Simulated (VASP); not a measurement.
Run report: TiB2, geometry relaxation (part 3 of 3)

TiB2 (P6/mmm, 3 atoms in the cell); Kohn-Sham DFT of a periodic cell, PBE, VASP PAW PBE potentials, recommended, no spin polarisation (VASP 6.6.1); cutoff 250 eV, 15×15×14 k-mesh, Gaussian smearing of 0.1 eV. The structure derives from an entry of the Crystallography Open Database.

Geometry of the input (Å; fractional positions):
```
3.0292  0.0000  0.0000
-1.5146  2.6234  0.0000
0.0000  0.0000  3.2284
Ti 0.0000  0.0000  0.0000
B  0.3333  0.6667  0.5000
B  0.6667  0.3333  0.5000
```

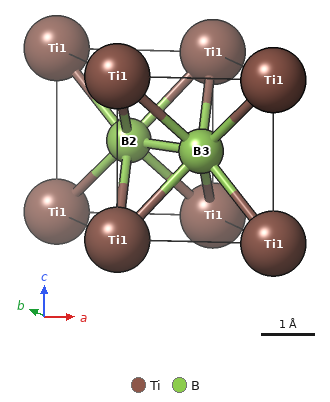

*The geometry at step 4, counting from 0 (ball-and-stick view of the cell of the calculation, seen slightly off an axis; atoms are numbered from 1 in the order of the input).*

## Parts of OUTCAR, continued
```
  FORCE on cell =-STRESS in cart. coord.  units (eV):
  Direction    XX          YY          ZZ          XY          YZ          ZX
  --------------------------------------------------------------------------------------
  -------------------------------------------------------------------------------------
  Total        0.0061164      0.0061164      0.0356462      0.0000000      0.0000000      0.0000000
  in kB        0.3918202      0.3918202      2.2835134      0.0000000      0.0000000      0.0000000
  external PRESSURE =       1.0223846 kB  Pullay stress =       0.0000000 kB

 VOLUME and BASIS-vectors are now :
 -----------------------------------------------------------------------------
  energy-cutoff  :      250.00
  volume of cell :       25.01
      direct lattice vectors                 reciprocal lattice vectors
     3.010012654 -0.000000000  0.000000000     0.332224517  0.191809915 -0.000000000
    -1.505006327  2.606747421  0.000000000     0.000000000  0.383619829 -0.000000000
    -0.000000000  0.000000000  3.187517485    -0.000000000 -0.000000000  0.313723769

 POSITION                                       TOTAL-FORCE (eV/Angst)
 -----------------------------------------------------------------------------------
      0.00000      0.00000      0.00000        -0.000000      0.000000     -0.000000
     -0.00000      1.73783      1.59376        -0.000000      0.000000      0.000000
      1.50501      0.86892      1.59376         0.000000     -0.000000     -0.000000
 -----------------------------------------------------------------------------------
    total drift:                               -0.000000      0.000000     -0.000000

  FREE ENERGIE OF THE ION-ELECTRON SYSTEM (eV)
  ---------------------------------------------------
  free  energy   TOTEN  =       -24.3184647674 eV

  energy  without entropy=      -24.3166468632  energy(sigma->0) =      -24.31755582

--------------------------------------- Ionic step        6  -------------------------------------------

 number of electron      17.9999970 magnetization

------------------------ aborting loop because EDIFF is reached ----------------------------------------

  FORCE on cell =-STRESS in cart. coord.  units (eV):
  Direction    XX          YY          ZZ          XY          YZ          ZX
  --------------------------------------------------------------------------------------
  -------------------------------------------------------------------------------------
  Total        0.0174581      0.0174581      0.0159629      0.0000000      0.0000000     -0.0000000
  in kB        1.1183391      1.1183391      1.0225572      0.0000000      0.0000000     -0.0000000
  external PRESSURE =       1.0864118 kB  Pullay stress =       0.0000000 kB

 VOLUME and BASIS-vectors are now :
 -----------------------------------------------------------------------------
  energy-cutoff  :      250.00
  volume of cell :       25.01
      direct lattice vectors                 reciprocal lattice vectors
     3.009617994 -0.000000000  0.000000000     0.332268082  0.191835067 -0.000000000
    -1.504808997  2.606405636  0.000000000     0.000000000  0.383670134 -0.000000000
    -0.000000000  0.000000000  3.188453034    -0.000000000 -0.000000000  0.313631717

 POSITION                                       TOTAL-FORCE (eV/Angst)
 -----------------------------------------------------------------------------------
      0.00000      0.00000      0.00000        -0.000000      0.000000     -0.000000
     -0.00000      1.73760      1.59423         0.000000      0.000000      0.000000
      1.50481      0.86880      1.59423         0.000000     -0.000000     -0.000000
 -----------------------------------------------------------------------------------
    total drift:                               -0.000000      0.000000     -0.000000

  FREE ENERGIE OF THE ION-ELECTRON SYSTEM (eV)
  ---------------------------------------------------
  free  energy   TOTEN  =       -24.3184693673 eV

  energy  without entropy=      -24.3166521693  energy(sigma->0) =      -24.31756077

--------------------------------------- Ionic step        7  -------------------------------------------

 number of electron      17.9999970 magnetization

------------------------ aborting loop because EDIFF is reached ----------------------------------------

  FORCE on cell =-STRESS in cart. coord.  units (eV):
  Direction    XX          YY          ZZ          XY          YZ          ZX
  --------------------------------------------------------------------------------------
  -------------------------------------------------------------------------------------
  Total       -0.0179213     -0.0179213     -0.0156333      0.0000000      0.0000000      0.0000000
  in kB       -1.1471888     -1.1471888     -1.0007255      0.0000000      0.0000000      0.0000000
  external PRESSURE =      -1.0983677 kB  Pullay stress =       0.0000000 kB

 VOLUME and BASIS-vectors are now :
 -----------------------------------------------------------------------------
  energy-cutoff  :      250.00
  volume of cell :       25.03
      direct lattice vectors                 reciprocal lattice vectors
     3.010305782 -0.000000000 -0.000000000     0.332192167  0.191791237 -0.000000000
    -1.505152891  2.607001278  0.000000000     0.000000000  0.383582474 -0.000000000
    -0.000000000  0.000000000  3.189284615     0.000000000 -0.000000000  0.313549940

 POSITION                                       TOTAL-FORCE (eV/Angst)
 -----------------------------------------------------------------------------------
     -0.00000      0.00000      3.18928         0.000000     -0.000000     -0.000000
     -0.00000      1.73800      1.59464         0.000000      0.000000     -0.000000
      1.50515      0.86900      1.59464        -0.000000     -0.000000      0.000000
 -----------------------------------------------------------------------------------
    total drift:                               -0.000000      0.000000      0.000000

  FREE ENERGIE OF THE ION-ELECTRON SYSTEM (eV)
  ---------------------------------------------------
  free  energy   TOTEN  =       -24.3184686248 eV

  energy  without entropy=      -24.3166498066  energy(sigma->0) =      -24.31755922

--------------------------------------- Ionic step        8  -------------------------------------------

 number of electron      17.9999970 magnetization

 Free energy of the ion-electron system (eV)
  ---------------------------------------------------
  ext. energy  EPLUGINS =         0.00000000
  ---------------------------------------------------
  free energy    TOTEN  =       -24.31847228 eV

  energy without entropy =      -24.31665432  energy(sigma->0) =      -24.31756330

 E-fermi :  10.3274     XC(G=0): -12.8948

 val. band max:       10.3238814900   @ k =   0.2000   0.2000   0.1429
 cond. band min:      10.3407928848   @ k =   0.0667   0.0667   0.2857
 fundamental gap:      0.0169113949
 Fermi energy:        10.3273594448

 k-point     1 :       0.0000    0.0000    0.0000
  band No.  band energies     occupation
      1     -46.5802      2.00000
      2     -22.9529      2.00000
      3     -22.6255      2.00000
      4     -22.6255      2.00000
      5      -3.3358      2.00000
      6       7.6034      2.00000
      7       7.6034      2.00000
      8       8.0513      2.00000
      9       8.1413      2.00000
     10      12.2676      0.00000
     11      12.2676      0.00000
     12      14.1244      0.00000
     13      14.1244      0.00000

 k-point     2 :       0.0667    0.0000    0.0000
  band No.  band energies     occupation
      1     -46.5778      2.00000
      2     -22.9497      2.00000
      3     -22.6451      2.00000
      4     -22.6299      2.00000
      5      -3.2497      2.00000
      6       7.3533      2.00000
      7       7.5910      2.00000
      8       7.9689      2.00000
      9       8.1842      2.00000
     10      12.2416      0.00000
     11      12.4205      0.00000
     12      13.7353      0.00000
     13      13.8004      0.00000

 k-point     3 :       0.1333    0.0000    0.0000
  band No.  band energies     occupation
      1     -46.5710      2.00000
      2     -22.9406      2.00000
      3     -22.7001      2.00000
      4     -22.6424      2.00000
      5      -2.9943      2.00000
      6       6.6780      2.00000
      7       7.5469      2.00000
      8       7.7743      2.00000
      9       8.2975      2.00000
     10      12.1616      0.00000
     11      12.8333      0.00000
     12      13.0794      0.00000
     13      13.2962      0.00000

 k-point     4 :       0.2000    0.0000    0.0000
  band No.  band energies     occupation
      1     -46.5601      2.00000
      2     -22.9273      2.00000
      3     -22.7802      2.00000
      4     -22.6607      2.00000
      5      -2.5759      2.00000
      6       5.7400      2.00000
      7       7.4584      2.00000
      8       7.5459      2.00000
      9       8.4007      2.00000
     10      12.0542      0.00000
     11      12.6038      0.00000
     12      12.9771      0.00000
     13      13.3533      0.00000

 k-point     5 :       0.2667    0.0000    0.0000
  band No.  band energies     occupation
      1     -46.5478      2.00000
      2     -22.9119      2.00000
      3     -22.8711      2.00000
      4     -22.6816      2.00000
      5      -2.0082      2.00000
      6       4.6729      2.00000
      7       7.3260      2.00000
      8       7.3463      2.00000
      9       8.3895      2.00000
     10      11.9357      0.00000
     11      12.4843      0.00000
     12      12.8692      0.00000
     13      13.7944      0.00000

 [... the levels of 18 k-points are left out ...]

 k-point    24 :       0.4000    0.2000    0.0000
  band No.  band energies     occupation
      1     -46.5158      2.00000
      2     -23.0106      2.00000
      3     -22.8726      2.00000
      4     -22.8231      2.00000
      5       1.3071      2.00000
      6       1.3960      2.00000
      7       4.3718      2.00000
      8       7.5549      2.00000
      9       9.7154      2.00000
     10      10.2512      1.71843
     11      12.3531      0.00000
     12      13.0542      0.00000
     13      16.1842      0.00000

 [... further k-points ...]

------------------------ aborting loop because EDIFF is reached ----------------------------------------

  FORCE on cell =-STRESS in cart. coord.  units (eV):
  Direction    XX          YY          ZZ          XY          YZ          ZX
  --------------------------------------------------------------------------------------
  -------------------------------------------------------------------------------------
  Total        0.0009979      0.0009979      0.0007937      0.0000000     -0.0000000     -0.0000000
  in kB        0.0639000      0.0639000      0.0508248      0.0000000     -0.0000000     -0.0000000
  external PRESSURE =       0.0595416 kB  Pullay stress =       0.0000000 kB

 VOLUME and BASIS-vectors are now :
 -----------------------------------------------------------------------------
  energy-cutoff  :      250.00
  volume of cell :       25.02
      direct lattice vectors                 reciprocal lattice vectors
     3.009931619 -0.000000000 -0.000000000     0.332233461  0.191815079 -0.000000000
    -1.504965810  2.606677243  0.000000000     0.000000000  0.383630157 -0.000000000
    -0.000000000  0.000000000  3.188832227     0.000000000 -0.000000000  0.313594422

 POSITION                                       TOTAL-FORCE (eV/Angst)
 -----------------------------------------------------------------------------------
      0.00000      0.00000     -0.00000        -0.000000      0.000000      0.000000
     -0.00000      1.73778      1.59442         0.000000      0.000000      0.000000
      1.50497      0.86889      1.59442        -0.000000     -0.000000     -0.000000
 -----------------------------------------------------------------------------------
    total drift:                               -0.000000      0.000000     -0.000000

  FREE ENERGIE OF THE ION-ELECTRON SYSTEM (eV)
  ---------------------------------------------------
  free  energy   TOTEN  =       -24.3184722797 eV

  energy  without entropy=      -24.3166543198  energy(sigma->0) =      -24.31756330

 reached required accuracy - stopping structural energy minimisation
```

## CONTCAR
```
TiB2
   1.00000000000000
     3.0099316190825198   -0.0000000000000000   -0.0000000000000000
    -1.5049658095412599    2.6066772426959171    0.0000000000000000
    -0.0000000000000000    0.0000000000000000    3.1888322274071612
  Ti              B
     1     2
Direct
     0.0000000000000000    0.0000000000000000    0.0000000000000000
     0.3333333300000021    0.6666666699999979    0.5000000000000000
     0.6666666699999979    0.3333333300000021    0.5000000000000000

  0.00000000E+00  0.00000000E+00  0.00000000E+00
  0.00000000E+00  0.00000000E+00  0.00000000E+00
  0.00000000E+00  0.00000000E+00  0.00000000E+00
```

## Trajectory as extended XYZ (Å, eV, eV/Å), 8 frames, from step=0 to step=7
```
3
Lattice="3.0292 0.0000 0.0000 -1.5146 2.6234 0.0000 0.0000 0.0000 3.2284" Properties=species:S:1:pos:R:3:forces:R:3 step=0 energy=-24.30327
Ti    0.0000    0.0000    0.0000    0.0000   0.0000   0.0000
B     0.0000    1.7489    1.6142    0.0000   0.0000   0.0000
B     1.5146    0.8745    1.6142    0.0000   0.0000   0.0000
3
Lattice="2.9755 0.0000 -0.0000 -1.4877 2.5769 0.0000 -0.0000 0.0000 3.1601" Properties=species:S:1:pos:R:3:forces:R:3 step=1 energy=-24.29240
Ti    0.0000    0.0000    0.0000    0.0000   0.0000   0.0000
B     0.0000    1.7179    1.5800    0.0000   0.0000   0.0000
B     1.4877    0.8590    1.5800    0.0000   0.0000   0.0000
3
Lattice="3.0060 0.0000 -0.0000 -1.5030 2.6032 0.0000 -0.0000 0.0000 3.1988" Properties=species:S:1:pos:R:3:forces:R:3 step=2 energy=-24.31798
Ti    0.0000    0.0000    0.0000    0.0000   0.0000   0.0000
B     0.0000    1.7355    1.5994    0.0000   0.0000   0.0000
B     1.5030    0.8677    1.5994    0.0000   0.0000   0.0000
3
Lattice="3.0055 0.0000 -0.0000 -1.5027 2.6028 0.0000 -0.0000 0.0000 3.1982" Properties=species:S:1:pos:R:3:forces:R:3 step=3 energy=-24.31798
Ti    0.0000    0.0000    0.0000    0.0000   0.0000   0.0000
B     0.0000    1.7352    1.5991    0.0000   0.0000   0.0000
B     1.5027    0.8676    1.5991    0.0000   0.0000   0.0000
3
Lattice="3.0100 -0.0000 0.0000 -1.5050 2.6067 0.0000 -0.0000 0.0000 3.1875" Properties=species:S:1:pos:R:3:forces:R:3 step=4 energy=-24.31846
Ti    0.0000    0.0000    0.0000    0.0000   0.0000   0.0000
B     0.0000    1.7378    1.5938    0.0000   0.0000   0.0000
B     1.5050    0.8689    1.5938    0.0000   0.0000   0.0000
3
Lattice="3.0096 -0.0000 0.0000 -1.5048 2.6064 0.0000 -0.0000 0.0000 3.1885" Properties=species:S:1:pos:R:3:forces:R:3 step=5 energy=-24.31847
Ti    0.0000    0.0000    0.0000    0.0000   0.0000   0.0000
B     0.0000    1.7376    1.5942    0.0000   0.0000   0.0000
B     1.5048    0.8688    1.5942    0.0000   0.0000   0.0000
3
Lattice="3.0103 -0.0000 -0.0000 -1.5052 2.6070 0.0000 -0.0000 0.0000 3.1893" Properties=species:S:1:pos:R:3:forces:R:3 step=6 energy=-24.31847
Ti    0.0000    0.0000    3.1893    0.0000   0.0000   0.0000
B     0.0000    1.7380    1.5946    0.0000   0.0000   0.0000
B     1.5052    0.8690    1.5946    0.0000   0.0000   0.0000
3
Lattice="3.0099 -0.0000 -0.0000 -1.5050 2.6067 0.0000 -0.0000 0.0000 3.1888" Properties=species:S:1:pos:R:3:forces:R:3 step=7 energy=-24.31847
Ti    0.0000    0.0000    0.0000    0.0000   0.0000   0.0000
B     0.0000    1.7378    1.5944    0.0000   0.0000   0.0000
B     1.5050    0.8689    1.5944    0.0000   0.0000   0.0000
```

## Key numbers

- outcome: converged
- space group (tolerance 0.01 Å): P6/mmm (191)
- electrons treated: 18
- free energy: −24.3185 eV
- gap on the k-point mesh: none (metallic)
- pressure: 0.01 GPa
- final volume: 25.02 Å³
- largest force (length of the vector) at the end: under 0.001 eV/Å
- final cell: a = 3.010 Å, b = 3.010 Å, c = 3.189 Å, α = 90.00°, β = 90.00°, γ = 120.00°
- wall time: 1.7 min
- peak memory: 0.14 GiB

Hardware: one MPI rank of Intel Xeon Platinum 8259CL (Skylake/Cascade Lake). The host was shared with other jobs.

Checking the settings:

A setting needs another look in the VASP run above. ENCUT = 250 eV lies below the default cutoff (ENMAX) of the B potential. An incomplete basis shows most in the stress, where it acts as a false pressure (Pulay stress), and so also in a relaxed cell. The usual choice for stresses is about 1.3 times the largest ENMAX.

The run was repeated with this line in the INCAR, all else as before:

```
ENCUT = 420
```

|  | first run | second run |
| --- | --- | --- |
| relaxed volume per atom (Å³) | 8.34 | 8.55 |
| relaxed length of the first cell vector (Å) | 3.010 | 3.032 |
| relaxed length of the third cell vector (Å) | 3.189 | 3.224 |

With the change the relaxed volume per atom grows by 0.21 Å³ (2.5 %). As far as this setting goes, the second run's values are the better ones. The other settings and the input cell are as before, and weren't tested.

Both runs used VASP 6.6.1, the later one in a build with local bug fixes that don't change this comparison. The second took 67 s on one core of an Intel Xeon 6975P-C, on a shared host.

Launch command:

```sh
cat potpaw_PBE.64/Ti_sv/POTCAR potpaw_PBE.64/B/POTCAR > POTCAR
mpirun -np 1 vasp_std > vasp.out
```
